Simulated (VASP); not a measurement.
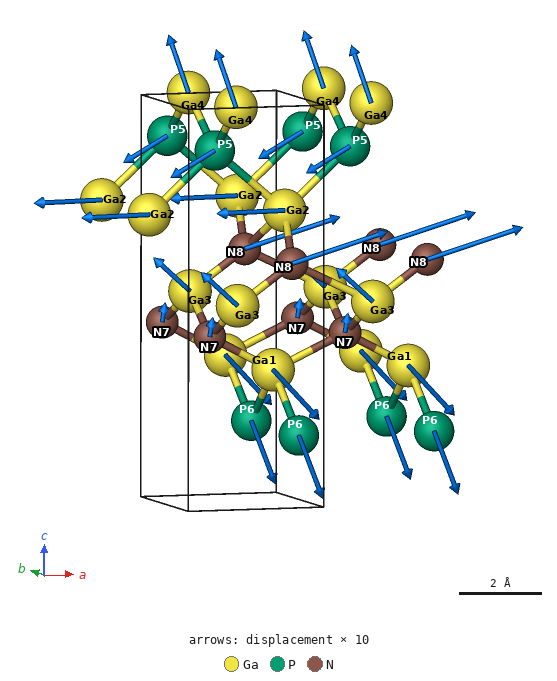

A relaxation of a crystal of Ga2PN (a generated structure, set up in P1). The starting structure is drawn; blue arrows show the displacements (the part carried along by the change of the cell is left out), magnified 10 times.

Style: ball-and-stick. Shown: the cell of the calculation, reduced to other axes, repeated 2 × 2 × 1 with one cell outlined, slightly off an axis. Lengths and directions refer to the drawn axes.

The run lets cell and atoms move.

All numbers below come from VASP 6.6.1, Kohn-Sham DFT of a periodic cell, PBE, VASP PAW PBE potentials, recommended.

The input:
```
ALGO = Fast ; EDIFF = 1E-5
EDIFFG = -0.03 ; ENCUT = 520
GGA = PE ; IBRION = 2
ISIF = 3 ; ISMEAR = 0
ISYM = 0 ; KPAR = 4
LASPH = True ; LCHARG = False
LREAL = Auto ; LWAVE = False
NELM = 80 ; NSW = 110
PREC = Normal ; SIGMA = 0.15
```

Run as
```bash
cat potpaw_PBE.64/Ga_d/POTCAR potpaw_PBE.64/P/POTCAR potpaw_PBE.64/N/POTCAR > POTCAR
mpirun -np 4 vasp_std > vasp.out
```

### What happened in the run?

The atom that moves furthest relative to the cell is N8 (0.25 Å in a general direction near [3 −1 0]). By element the largest moves are N 0.25 Å, Ga 0.19 Å, P 0.17 Å. Cell: a 3.509 → 3.587 Å (+2.2 %), b 3.560 → 3.586 Å (+0.7 %), c 9.965 → 9.865 Å (−1.0 %), α 90.2° → 90.0°, β 90.2° → 90.0°, γ 91.0° → 90.0°. Volume +1.9 %. Near-neighbour distances that change, for instance: Ga3–N8 1.749 → 2.042 Å, Ga4–P6 2.570 → 2.308 Å, Ga3–N8 (another image) 2.298 → 2.042 Å, Ga1–N7 1.848 → 2.071 Å. Bond angles that change, for instance: Ga2–N8–Ga3 119.2° → 103.9°, Ga2–N8–Ga3 91.1° → 103.9°, P6–Ga4–P6 89.3° → 101.9°. Within 0.06 Å the space group is P1 at the start and P-4m2 at the end; at a tighter tolerance it can be lower. After 33 geometry steps the energy has fallen by 208 meV per atom. The largest force component goes from 4.6 to 0.013 eV/Å. The pressure goes from 6.37 to −0.04 GPa.

Cost: the PBE cell relaxation behind this (8 atoms in its input) took 12 min of wall time on 4 MPI ranks of Intel Xeon Platinum 8259CL (Skylake/Cascade Lake). The host was shared with other jobs.

Checking the settings:

There is a warning in the output of the VASP run above:

```
You have a (more or less) 'small supercell' and for smaller cells
it is recommended to use the reciprocal-space projection scheme!
The real-space optimization is not efficient for small cells and it
is also less accurate ...
Therefore, set LREAL=.FALSE. in the INCAR file.
```

LREAL = Auto evaluates the projectors on a real-space grid. That approximation is meant to save time in large cells, and LREAL = .FALSE. avoids its error.

The run was repeated with this line in the INCAR, and nothing else changed:

```
LREAL = .FALSE.
```

The warning no longer appears.

|  | first run | second run |
| --- | --- | --- |
| relaxed length of the first cell vector (Å) | 3.586 | 3.586 |
| relaxed length of the second cell vector (Å) | 3.587 | 3.586 |
| relaxed length of the third cell vector (Å) | 9.865 | 9.866 |

Here the values hardly move, which could only be known by checking. The table's cell vectors are those of the input file, which needn't be the axes named or drawn above.

Both runs used VASP 6.6.1, the later one in a build with local bug fixes. The second took 14 min on one core of an Intel Xeon 6975P-C, on a shared host.
